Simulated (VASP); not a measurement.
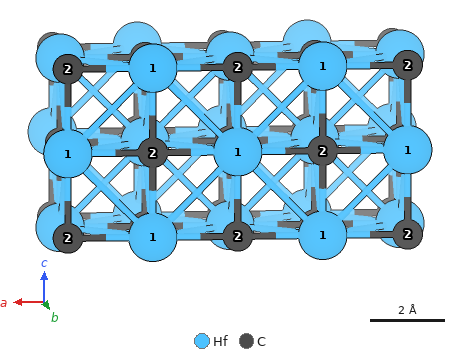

This is the input geometry for a relaxation of a crystal of HfC (set up in Fm-3m). A ball-and-stick model of the conventional cell (4 times the calculation's cell), repeated 2 × 1 × 1 with one cell outlined, seen from a free direction. Lengths and directions refer to the drawn axes.

The run lets cell and atoms move.

Theory: Kohn-Sham DFT of a periodic cell, LDA, VASP PAW LDA potentials, recommended in VASP.

Input file:
```
SYSTEM = HfC
ALGO = Fast
EDIFF = 1E-7
EDIFFG = -0.002
ENCUT = 350
GGA = CA
IBRION = 2
ISIF = 3
ISMEAR = 0
LASPH = .TRUE.
LCHARG = .FALSE.
LREAL = .FALSE.
LWAVE = .FALSE.
NELM = 100
NSW = 80
PREC = Accurate
SIGMA = 0.1
```

Command:
```bash
cat potpaw_LDA.64/Hf_pv/POTCAR potpaw_LDA.64/C/POTCAR > POTCAR
mpirun -np 1 vasp_std > vasp.out
```

The structure:
```
CELL_PARAMETERS angstrom
0.00000 2.32500 2.32500
2.32500 0.00000 2.32500
2.32500 2.32500 0.00000
ATOMIC_POSITIONS crystal
Hf 0.50000 0.50000 0.50000
C 0.00000 0.00000 0.00000
```

Predict the outcome.

Over 6 geometry steps the energy falls by 32.2 meV per atom. All forces vanish by symmetry, so only the cell relaxes. The pressure goes from −14.35 to 0.00 GPa. The atoms keep their places relative to the cell (all moves are under 0.005 Å). The volume changes by −5.5 %, with a = b = c 4.650 → 4.564 Å (−1.9 %). Some distances before and after: Hf1–Hf1 3.288 → 3.227 Å, Hf1–C2 2.325 → 2.282 Å. The space group stays Fm-3m (No. 225). At step 1 the optimiser overshot: the energy rose above the start, and the next steps came back. It ran on 1 thread of Intel(R) Xeon(R) Platinum 8488C (Sapphire Rapids), on a shared host.

Step by step:

```tsv
step	E − E(0), meV/atom	pressure, GPa	volume, Å³/atom
0	0.00	-14.35	12.568
1	107.36	39.10	10.630
2	-32.16	-0.63	11.906
3	-32.21	-0.03	11.882
4	-32.20	0.29	11.869
5	-32.18	-0.50	11.901
6	-32.21	0.00	11.881
```

After the run, drawn alike:

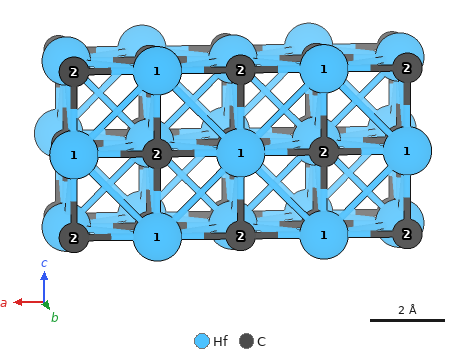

Time and hardware: the LDA cell relaxation behind this (2 atoms in its input) took 18 s of wall time on one MPI rank of Intel Xeon Platinum 8488C (Sapphire Rapids). The machine was shared with other jobs, which can slow a run.

A second look at the settings:

A setting needs another look in the VASP run above. ENCUT = 350 eV lies below the default cutoff (ENMAX) of the C potential. An incomplete basis shows most in the stress, where it acts as a false pressure (Pulay stress), and so also in a relaxed cell. The usual choice for stresses is about 1.3 times the largest ENMAX.

So the calculation was run again with this line in the INCAR, all else as before:

```
ENCUT = 520
```

|  | first run | second run |
| --- | --- | --- |
| relaxed volume per atom (Å³) | 11.88 | 11.98 |
| relaxed length of the first cell vector (Å) | 3.227 | 3.236 |

With the change the relaxed volume per atom grows by 0.10 Å³ (0.8 %). As far as this setting goes, the second run's values are the better ones. The other settings and the input cell are as before, and weren't tested. The table's cell vectors are those of the input file, which needn't be the axes named or drawn above.

Both runs used VASP 6.6.1, the later one in a build with local bug fixes that don't change this comparison. The second took 20 s on one core of an Intel Xeon 6975P-C, on a shared host.
